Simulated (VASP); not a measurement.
# Geometry relaxation, with input and output: MoS₂ (part 4 of 4)

MoS₂ (P6₃/mmc, 6 atoms in the cell); Kohn-Sham DFT of a periodic cell, PBEsol with D3(BJ), VASP PAW PBE potentials, recommended, no spin polarisation (VASP 6.6.1); cutoff 200 eV, 9×9×2 k-mesh, Gaussian smearing of 0.02 eV. The structure derives from a Materials Project entry.

Geometry of the input (Å; fractional positions):
```
3.1922  0.0000  0.0000
-1.5961  2.7646  0.0000
0.0000  0.0000  13.3783
Mo 0.6667  0.3333  0.2500
Mo 0.3333  0.6667  0.7500
S  0.6667  0.3333  0.6331
S  0.3333  0.6667  0.3669
S  0.6667  0.3333  0.8669
S  0.3333  0.6667  0.1331
```

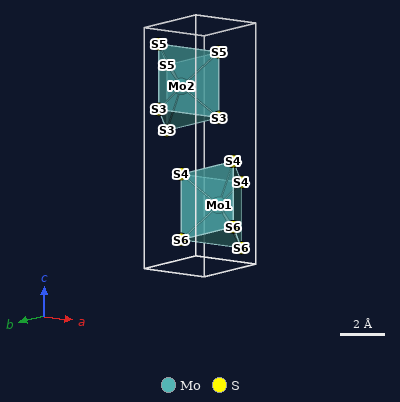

**Figure 1.** The geometry at step 8, counting from 0 (polyhedral view of the cell of the calculation, seen at an oblique angle; polyhedra are completed across the faces of the cell; atoms are numbered from 1 in the order of the input).

Parts of OUTCAR, continued:
```
 k-point     1 :       0.0000    0.0000    0.0000
  band No.  band energies     occupation
      1     -51.6304      2.00000
      2     -51.6303      2.00000
      3     -25.9429      2.00000
      4     -25.9403      2.00000
      5     -25.5091      2.00000
      6     -25.5091      2.00000
      7     -25.5022      2.00000
      8     -25.5022      2.00000
      9      -6.1554      2.00000
     10      -5.4078      2.00000
     11      -5.0355      2.00000
     12      -3.8736      2.00000
     13       1.7927      2.00000
     14       3.6726      2.00000
     15       5.1664      2.00000
     16       6.4638      2.00000
     17       6.4638      2.00000
     18       6.4942      2.00000
     19       6.4942      2.00000
     20       7.6747      2.00000
     21       7.6747      2.00000
     22       7.7911      2.00000
     23       7.7911      2.00000
     24       7.8335      2.00000
     25       8.9880      2.00000
     26       9.8285      2.00000
     27      12.0640      0.00000
     28      12.0682      0.00000
     29      12.0682      0.00000
     30      12.1554      0.00000
     31      12.1554      0.00000

 k-point     2 :       0.1111   -0.0000    0.0000
  band No.  band energies     occupation
      1     -51.6220      2.00000
      2     -51.6219      2.00000
      3     -25.9264      2.00000
      4     -25.9250      2.00000
      5     -25.5765      2.00000
      6     -25.5745      2.00000
      7     -25.5194      2.00000
      8     -25.5180      2.00000
      9      -5.9301      2.00000
     10      -5.1860      2.00000
     11      -4.9072      2.00000
     12      -3.8006      2.00000
     13       2.0439      2.00000
     14       3.9172      2.00000
     15       4.8962      2.00000
     16       5.9812      2.00000
     17       6.0535      2.00000
     18       6.6821      2.00000
     19       6.7432      2.00000
     20       6.9396      2.00000
     21       7.3226      2.00000
     22       7.4665      2.00000
     23       7.7573      2.00000
     24       7.9228      2.00000
     25       8.9987      2.00000
     26       9.2952      2.00000
     27      11.7864      0.00000
     28      11.7980      0.00000
     29      11.9148      0.00000
     30      12.0057      0.00000
     31      12.0363      0.00000

 k-point     3 :       0.2222    0.0000    0.0000
  band No.  band energies     occupation
      1     -51.6006      2.00000
      2     -51.6005      2.00000
      3     -25.8881      2.00000
      4     -25.8861      2.00000
      5     -25.7528      2.00000
      6     -25.7480      2.00000
      7     -25.5606      2.00000
      8     -25.5582      2.00000
      9      -5.3012      2.00000
     10      -4.5854      2.00000
     11      -4.5490      2.00000
     12      -3.6068      2.00000
     13       2.6091      2.00000
     14       4.2098      2.00000
     15       4.2950      2.00000
     16       4.9950      2.00000
     17       5.4347      2.00000
     18       5.6873      2.00000
     19       6.6243      2.00000
     20       6.8085      2.00000
     21       7.2302      2.00000
     22       7.3141      2.00000
     23       7.3764      2.00000
     24       7.9099      2.00000
     25       8.1722      2.00000
     26       8.2591      2.00000
     27      10.8955      0.00000
     28      11.3701      0.00000
     29      11.9085      0.00000
     30      11.9419      0.00000
     31      11.9504      0.00000

 k-point     4 :       0.3333    0.0000    0.0000
  band No.  band energies     occupation
      1     -51.5763      2.00000
      2     -51.5761      2.00000
      3     -25.9532      2.00000
      4     -25.9469      2.00000
      5     -25.8420      2.00000
      6     -25.8417      2.00000
      7     -25.6000      2.00000
      8     -25.5962      2.00000
      9      -4.4206      2.00000
     10      -4.0503      2.00000
     11      -3.8069      2.00000
     12      -3.3794      2.00000
     13       2.7472      2.00000
     14       3.5566      2.00000
     15       3.6220      2.00000
     16       4.2160      2.00000
     17       4.4581      2.00000
     18       5.4720      2.00000
     19       6.0235      2.00000
     20       6.2261      2.00000
     21       6.6874      2.00000
     22       7.4122      2.00000
     23       7.4727      2.00000
     24       7.7588      2.00000
     25       7.9670      2.00000
     26       8.1041      2.00000
     27      11.0173      0.00000
     28      11.3622      0.00000
     29      11.7432      0.00000
     30      12.1014      0.00000
     31      12.2866      0.00000

 k-point     5 :       0.4444    0.0000    0.0000
  band No.  band energies     occupation
      1     -51.5603      2.00000
      2     -51.5601      2.00000
      3     -26.0814      2.00000
      4     -26.0783      2.00000
      5     -25.8157      2.00000
      6     -25.8101      2.00000
      7     -25.6323      2.00000
      8     -25.6263      2.00000
      9      -3.6342      2.00000
     10      -3.6044      2.00000
     11      -3.2705      2.00000
     12      -3.2402      2.00000
     13       2.2145      2.00000
     14       2.9212      2.00000
     15       3.1381      2.00000
     16       3.6605      2.00000
     17       3.8604      2.00000
     18       5.1547      2.00000
     19       5.6919      2.00000
     20       5.9000      2.00000
     21       6.3933      2.00000
     22       7.0068      2.00000
     23       7.8331      2.00000
     24       7.9748      2.00000
     25       8.2372      2.00000
     26       8.5226      2.00000
     27      11.7132      0.00000
     28      11.7258      0.00000
     29      11.8560      0.00000
     30      12.4397      0.00000
     31      12.5396      0.00000

 [... the levels of 18 k-points are left out ...]

 k-point    24 :       0.3333    0.3333    0.5000
  band No.  band energies     occupation
      1     -51.5491      2.00000
      2     -51.5491      2.00000
      3     -25.9384      2.00000
      4     -25.9384      2.00000
      5     -25.8729      2.00000
      6     -25.8729      2.00000
      7     -25.7927      2.00000
      8     -25.7927      2.00000
      9      -3.1460      2.00000
     10      -3.1460      2.00000
     11      -2.9478      2.00000
     12      -2.9478      2.00000
     13       2.8660      2.00000
     14       2.8660      2.00000
     15       3.6273      2.00000
     16       3.6273      2.00000
     17       4.4289      2.00000
     18       4.4289      2.00000
     19       4.5666      2.00000
     20       4.5666      2.00000
     21       6.2799      2.00000
     22       6.2799      2.00000
     23       6.4488      2.00000
     24       6.4488      2.00000
     25       8.8923      2.00000
     26       8.8923      2.00000
     27      11.2510      0.00000
     28      11.2510      0.00000
     29      11.6637      0.00000
     30      11.6637      0.00000
     31      12.8513      0.00000

------------------------ aborting loop because EDIFF is reached ----------------------------------------

 Edisp (eV)   -2.60923

 E8    (eV) :    -1.6408

  FORCE on cell =-STRESS in cart. coord.  units (eV):
  Direction    XX          YY          ZZ          XY          YZ          ZX
  --------------------------------------------------------------------------------------
  -------------------------------------------------------------------------------------
  Total       0.02734     0.02734     0.05465    -0.00000     0.00000     0.00000
  in kB       0.48115     0.48115     0.96174    -0.00000     0.00000     0.00000
  external pressure =        0.64 kB  Pullay stress =        0.00 kB

 VOLUME and BASIS-vectors are now :
 -----------------------------------------------------------------------------
  energy-cutoff  :      200.00
  volume of cell :       91.04
      direct lattice vectors                 reciprocal lattice vectors
     3.028854006  0.000000000 -0.000000000     0.330157874  0.190616738 -0.000000000
    -1.514427007  2.623064517  0.000000000    -0.000000000  0.381233475 -0.000000000
     0.000000000  0.000000000 11.458832453     0.000000000  0.000000000  0.087268926

 POSITION                                       TOTAL-FORCE (eV/Angst)
 -----------------------------------------------------------------------------------
      1.51443      0.87435      2.86471         0.000000      0.000000     -0.000000
     -0.00000      1.74871      8.59412        -0.000000     -0.000000     -0.000000
      1.51443      0.87435      7.00933         0.000000      0.000000     -0.005911
     -0.00000      1.74871      4.44950        -0.000000      0.000000      0.005911
      1.51443      0.87435     10.17892         0.000000     -0.000000      0.005911
     -0.00000      1.74871      1.27991        -0.000000      0.000000     -0.005911
 -----------------------------------------------------------------------------------
    total drift:                               -0.000013      0.000008     -0.000000

  FREE ENERGIE OF THE ION-ELECTRON SYSTEM (eV)
  ---------------------------------------------------
  free  energy   TOTEN  =       -50.7720562634 eV

  energy  without entropy=      -50.7720562634  energy(sigma->0) =      -50.77205626

 reached required accuracy - stopping structural energy minimisation
```

CONTCAR:
```
MoS2
   1.00000000000000
     3.0288540058686699    0.0000000003174820   -0.0000000000000000
    -1.5144270074034791    2.6230645174856222    0.0000000000000000
     0.0000000000000000    0.0000000000000000   11.4588324531810510
  Mo              S
     2     4
Direct
     0.6666666699999979    0.3333333300000021    0.2500000000000000
     0.3333333300000021    0.6666666699999979    0.7500000000000000
     0.6666666699999979    0.3333333300000021    0.6116967813802967
     0.3333333300000021    0.6666666699999979    0.3883032186197034
     0.6666666699999979    0.3333333300000021    0.8883032186197033
     0.3333333300000021    0.6666666699999979    0.1116967813802966

  0.00000000E+00  0.00000000E+00  0.00000000E+00
  0.00000000E+00  0.00000000E+00  0.00000000E+00
  0.00000000E+00  0.00000000E+00  0.00000000E+00
  0.00000000E+00  0.00000000E+00  0.00000000E+00
  0.00000000E+00  0.00000000E+00  0.00000000E+00
  0.00000000E+00  0.00000000E+00  0.00000000E+00
```

Trajectory as extended XYZ (Å, eV, eV/Å), 17 frames, from step=0 to step=16:
```
6
Lattice="3.1922 0.0000 0.0000 -1.5961 2.7646 0.0000 0.0000 0.0000 13.3783" Properties=species:S:1:pos:R:3:forces:R:3 step=0 energy=-48.01556
Mo    1.5961    0.9215    3.3446    0.0000   0.0000   0.0000
Mo    0.0000    1.8430   10.0337    0.0000   0.0000   0.0000
S     1.5961    0.9215    8.4696    0.0000   0.0000   0.4757
S     0.0000    1.8430    4.9087    0.0000   0.0000  -0.4757
S     1.5961    0.9215   11.5979    0.0000   0.0000  -0.4757
S     0.0000    1.8430    1.7804    0.0000   0.0000   0.4757
6
Lattice="2.5554 0.0000 -0.0000 -1.2777 2.2130 0.0000 -0.0000 0.0000 10.7331" Properties=species:S:1:pos:R:3:forces:R:3 step=1 energy=-18.76339
Mo    1.2777    0.7377    2.6833    0.0000   0.0000   0.0000
Mo    0.0000    1.4754    8.0498    0.0000   0.0000   0.0000
S     1.2777    0.7377    6.8134    0.0000   0.0000 -26.3084
S     0.0000    1.4754    3.9198    0.0000   0.0000  26.3084
S     1.2777    0.7377    9.2863    0.0000   0.0000  26.3084
S     0.0000    1.4754    1.4468    0.0000   0.0000 -26.3084
6
Lattice="3.0777 0.0000 -0.0000 -1.5388 2.6653 0.0000 -0.0000 0.0000 12.9024" Properties=species:S:1:pos:R:3:forces:R:3 step=2 energy=-49.60836
Mo    1.5388    0.8884    3.2256    0.0000   0.0000   0.0000
Mo    0.0000    1.7769    9.6768    0.0000   0.0000   0.0000
S     1.5388    0.8884    8.1678    0.0000   0.0000  -1.5585
S     0.0000    1.7769    4.7346    0.0000   0.0000   1.5585
S     1.5388    0.8884   11.1859    0.0000   0.0000   1.5585
S     0.0000    1.7769    1.7166    0.0000   0.0000  -1.5585
6
Lattice="3.0608 0.0000 -0.0000 -1.5304 2.6507 0.0000 -0.0000 0.0000 12.8322" Properties=species:S:1:pos:R:3:forces:R:3 step=3 energy=-49.65457
Mo    1.5304    0.8836    3.2080    0.0000   0.0000   0.0000
Mo    0.0000    1.7671    9.6241    0.0000   0.0000   0.0000
S     1.5304    0.8836    8.1239    0.0000   0.0000  -1.9369
S     0.0000    1.7671    4.7082    0.0000   0.0000   1.9369
S     1.5304    0.8836   11.1243    0.0000   0.0000   1.9369
S     0.0000    1.7671    1.7078    0.0000   0.0000  -1.9369
6
Lattice="3.0541 0.0000 -0.0000 -1.5270 2.6449 0.0000 -0.0000 0.0000 12.8044" Properties=species:S:1:pos:R:3:forces:R:3 step=4 energy=-49.65880
Mo    1.5270    0.8816    3.2011    0.0000   0.0000   0.0000
Mo    0.0000    1.7633    9.6033    0.0000   0.0000   0.0000
S     1.5270    0.8816    8.1066    0.0000   0.0000  -2.0914
S     0.0000    1.7633    4.6978    0.0000   0.0000   2.0914
S     1.5270    0.8816   11.1000    0.0000   0.0000   2.0914
S     0.0000    1.7633    1.7044    0.0000   0.0000  -2.0914
6
Lattice="3.0069 0.0000 -0.0000 -1.5034 2.6040 0.0000 -0.0000 0.0000 12.7428" Properties=species:S:1:pos:R:3:forces:R:3 step=5 energy=-50.14287
Mo    1.5034    0.8680    3.1857    0.0000   0.0000   0.0000
Mo    0.0000    1.7360    9.5571    0.0000   0.0000   0.0000
S     1.5034    0.8680    7.9840    0.0000   0.0000  -0.7674
S     0.0000    1.7360    4.7588    0.0000   0.0000   0.7674
S     1.5034    0.8680   11.1302    0.0000   0.0000   0.7674
S     0.0000    1.7360    1.6126    0.0000   0.0000  -0.7674
6
Lattice="2.9782 0.0000 -0.0000 -1.4891 2.5792 0.0000 -0.0000 0.0000 12.7053" Properties=species:S:1:pos:R:3:forces:R:3 step=6 energy=-50.21456
Mo    1.4891    0.8597    3.1763    0.0000   0.0000   0.0000
Mo    0.0000    1.7195    9.5290    0.0000   0.0000   0.0000
S     1.4891    0.8597    7.9096    0.0000   0.0000  -0.0409
S     0.0000    1.7195    4.7957    0.0000   0.0000   0.0409
S     1.4891    0.8597   11.1484    0.0000   0.0000   0.0409
S     0.0000    1.7195    1.5569    0.0000   0.0000  -0.0409
6
Lattice="2.9783 0.0000 -0.0000 -1.4891 2.5792 0.0000 -0.0000 0.0000 12.1913" Properties=species:S:1:pos:R:3:forces:R:3 step=7 energy=-50.52492
Mo    1.4891    0.8597    3.0478    0.0000   0.0000   0.0000
Mo    0.0000    1.7195    9.1435    0.0000   0.0000   0.0000
S     1.4891    0.8597    7.5403    0.0000   0.0000  -0.3081
S     0.0000    1.7195    4.6510    0.0000   0.0000   0.3081
S     1.4891    0.8597   10.7467    0.0000   0.0000   0.3081
S     0.0000    1.7195    1.4446    0.0000   0.0000  -0.3081
6
Lattice="2.9783 0.0000 -0.0000 -1.4892 2.5793 0.0000 0.0000 0.0000 11.6609" Properties=species:S:1:pos:R:3:forces:R:3 step=8 energy=-50.65992
Mo    1.4892    0.8598    2.9152    0.0000   0.0000   0.0000
Mo    0.0000    1.7195    8.7457    0.0000   0.0000   0.0000
S     1.4892    0.8598    7.1615    0.0000   0.0000  -0.5450
S     0.0000    1.7195    4.4995    0.0000   0.0000   0.5450
S     1.4892    0.8598   10.3299    0.0000   0.0000   0.5450
S     0.0000    1.7195    1.3310    0.0000   0.0000  -0.5450
6
Lattice="3.0603 0.0000 -0.0000 -1.5302 2.6503 0.0000 -0.0000 0.0000 11.3876" Properties=species:S:1:pos:R:3:forces:R:3 step=9 energy=-50.70132
Mo    1.5302    0.8834    2.8469    0.0000   0.0000   0.0000
Mo    0.0000    1.7669    8.5407    0.0000   0.0000   0.0000
S     1.5302    0.8834    6.9383    0.0000   0.0000   0.6478
S     0.0000    1.7669    4.4494    0.0000   0.0000  -0.6478
S     1.5302    0.8834   10.1432    0.0000   0.0000  -0.6478
S     0.0000    1.7669    1.2444    0.0000   0.0000   0.6478
6
Lattice="3.0240 0.0000 -0.0000 -1.5120 2.6189 0.0000 -0.0000 0.0000 11.5086" Properties=species:S:1:pos:R:3:forces:R:3 step=10 energy=-50.76903
Mo    1.5120    0.8730    2.8772    0.0000   0.0000   0.0000
Mo    0.0000    1.7459    8.6315    0.0000   0.0000   0.0000
S     1.5120    0.8730    7.0374    0.0000   0.0000   0.1326
S     0.0000    1.7459    4.4713    0.0000   0.0000  -0.1326
S     1.5120    0.8730   10.2256    0.0000   0.0000  -0.1326
S     0.0000    1.7459    1.2830    0.0000   0.0000   0.1326
6
Lattice="3.0294 0.0000 -0.0000 -1.5147 2.6236 0.0000 -0.0000 0.0000 11.4417" Properties=species:S:1:pos:R:3:forces:R:3 step=11 energy=-50.77190
Mo    1.5147    0.8745    2.8604    0.0000   0.0000   0.0000
Mo    0.0000    1.7490    8.5813    0.0000   0.0000   0.0000
S     1.5147    0.8745    6.9971    0.0000   0.0000  -0.0031
S     0.0000    1.7490    4.4447    0.0000   0.0000   0.0031
S     1.5147    0.8745   10.1655    0.0000   0.0000   0.0031
S     0.0000    1.7490    1.2762    0.0000   0.0000  -0.0031
6
Lattice="3.0286 0.0000 -0.0000 -1.5143 2.6229 0.0000 -0.0000 0.0000 11.4515" Properties=species:S:1:pos:R:3:forces:R:3 step=12 energy=-50.77198
Mo    1.5143    0.8743    2.8629    0.0000   0.0000   0.0000
Mo    0.0000    1.7486    8.5886    0.0000   0.0000   0.0000
S     1.5143    0.8743    7.0030    0.0000   0.0000   0.0170
S     0.0000    1.7486    4.4486    0.0000   0.0000  -0.0170
S     1.5143    0.8743   10.1743    0.0000   0.0000  -0.0170
S     0.0000    1.7486    1.2772    0.0000   0.0000   0.0170
6
Lattice="3.0285 0.0000 -0.0000 -1.5143 2.6228 0.0000 -0.0000 0.0000 11.4527" Properties=species:S:1:pos:R:3:forces:R:3 step=13 energy=-50.77198
Mo    1.5143    0.8743    2.8632    0.0000   0.0000   0.0000
Mo    0.0000    1.7485    8.5895    0.0000   0.0000   0.0000
S     1.5143    0.8743    7.0037    0.0000   0.0000   0.0193
S     0.0000    1.7485    4.4490    0.0000   0.0000  -0.0193
S     1.5143    0.8743   10.1754    0.0000   0.0000  -0.0193
S     0.0000    1.7485    1.2773    0.0000   0.0000   0.0193
6
Lattice="3.0288 0.0000 -0.0000 -1.5144 2.6230 0.0000 0.0000 0.0000 11.4550" Properties=species:S:1:pos:R:3:forces:R:3 step=14 energy=-50.77202
Mo    1.5144    0.8743    2.8638    0.0000   0.0000   0.0000
Mo    0.0000    1.7487    8.5913    0.0000   0.0000   0.0000
S     1.5144    0.8743    7.0056    0.0000   0.0000   0.0163
S     0.0000    1.7487    4.4495    0.0000   0.0000  -0.0163
S     1.5144    0.8743   10.1770    0.0000   0.0000  -0.0163
S     0.0000    1.7487    1.2781    0.0000   0.0000   0.0163
6
Lattice="3.0293 0.0000 -0.0000 -1.5146 2.6234 0.0000 0.0000 0.0000 11.4593" Properties=species:S:1:pos:R:3:forces:R:3 step=15 energy=-50.77205
Mo    1.5146    0.8745    2.8648    0.0000   0.0000   0.0000
Mo    0.0000    1.7489    8.5944    0.0000   0.0000   0.0000
S     1.5146    0.8745    7.0090    0.0000   0.0000   0.0113
S     0.0000    1.7489    4.4503    0.0000   0.0000  -0.0113
S     1.5146    0.8745   10.1799    0.0000   0.0000  -0.0113
S     0.0000    1.7489    1.2794    0.0000   0.0000   0.0113
6
Lattice="3.0289 0.0000 -0.0000 -1.5144 2.6231 0.0000 0.0000 0.0000 11.4588" Properties=species:S:1:pos:R:3:forces:R:3 step=16 energy=-50.77206
Mo    1.5144    0.8744    2.8647    0.0000   0.0000   0.0000
Mo    0.0000    1.7487    8.5941    0.0000   0.0000   0.0000
S     1.5144    0.8744    7.0093    0.0000   0.0000  -0.0059
S     0.0000    1.7487    4.4495    0.0000   0.0000   0.0059
S     1.5144    0.8744   10.1789    0.0000   0.0000   0.0059
S     0.0000    1.7487    1.2799    0.0000   0.0000  -0.0059
```

Results in brief:

```json
{"quantity": "outcome", "value": "converged"}
{"quantity": "space group (tolerance 0.01 Å)", "value": "P6₃/mmc (194)"}
{"quantity": "electrons treated", "value": "52"}
{"quantity": "free energy", "value": "−50.7721 eV"}
{"quantity": "dispersion energy", "value": "−2.6092 eV"}
{"quantity": "Fermi energy", "value": "10.033 eV"}
{"quantity": "gap on the k-point mesh", "value": "0.51 eV"}
{"quantity": "pressure", "value": "0.06 GPa"}
{"quantity": "final volume", "value": "91.04 Å³"}
{"quantity": "largest force (length of the vector) at the end", "value": "0.006 eV/Å"}
{"quantity": "final cell", "value": "a = 3.029 Å, b = 3.029 Å, c = 11.459 Å, α = 90.00°, β = 90.00°, γ = 120.00°"}
{"quantity": "hardware", "value": "1 thread of Intel Xeon (Sapphire Rapids), 64 GiB of memory available, shared host"}
{"quantity": "wall time", "value": "2.4 min"}
{"quantity": "peak memory", "value": "0.16 GiB"}
```

The volume changed by more than 5 % on the plane waves of the start, so the result carries a basis error; a second relaxation from the end is advised.

Refining the calculation:

A setting needs another look in the VASP run above. ENCUT = 200 eV lies below the default cutoff (ENMAX) of the S potential. An incomplete basis shows most in the stress, where it acts as a false pressure (Pulay stress), and so also in a relaxed cell. The usual choice for stresses is about 1.3 times the largest ENMAX.

So the calculation was run again with this line in the INCAR, all else as before:

```
ENCUT = 340
```

|  | first run | second run |
| --- | --- | --- |
| relaxed volume per atom (Å³) | 15.17 | 16.27 |
| relaxed length of the first cell vector (Å) | 3.029 | 3.105 |
| relaxed length of the third cell vector (Å) | 11.459 | 11.693 |
| gap on the k mesh (eV) | 0.51 | 0.65 |

With the change the relaxed volume per atom grows by 1.10 Å³ (7.3 %) and the gap rises by 0.14 eV. As far as this setting goes, the second run's values are the better ones. But the second run ends far from its input cell, whose plane waves it kept, so it should be relaxed again from there. The other settings and the input cell are as before, and weren't tested.

Both runs used VASP 6.6.1, the later one in a build with local bug fixes that don't change this comparison. The second took 281 s on one core of an Intel Xeon 6975P-C, on a shared host.

Command line:

```sh
cat potpaw_PBE.64/Mo_sv/POTCAR potpaw_PBE.64/S/POTCAR > POTCAR
mpirun -np 1 vasp_std > vasp.out
```
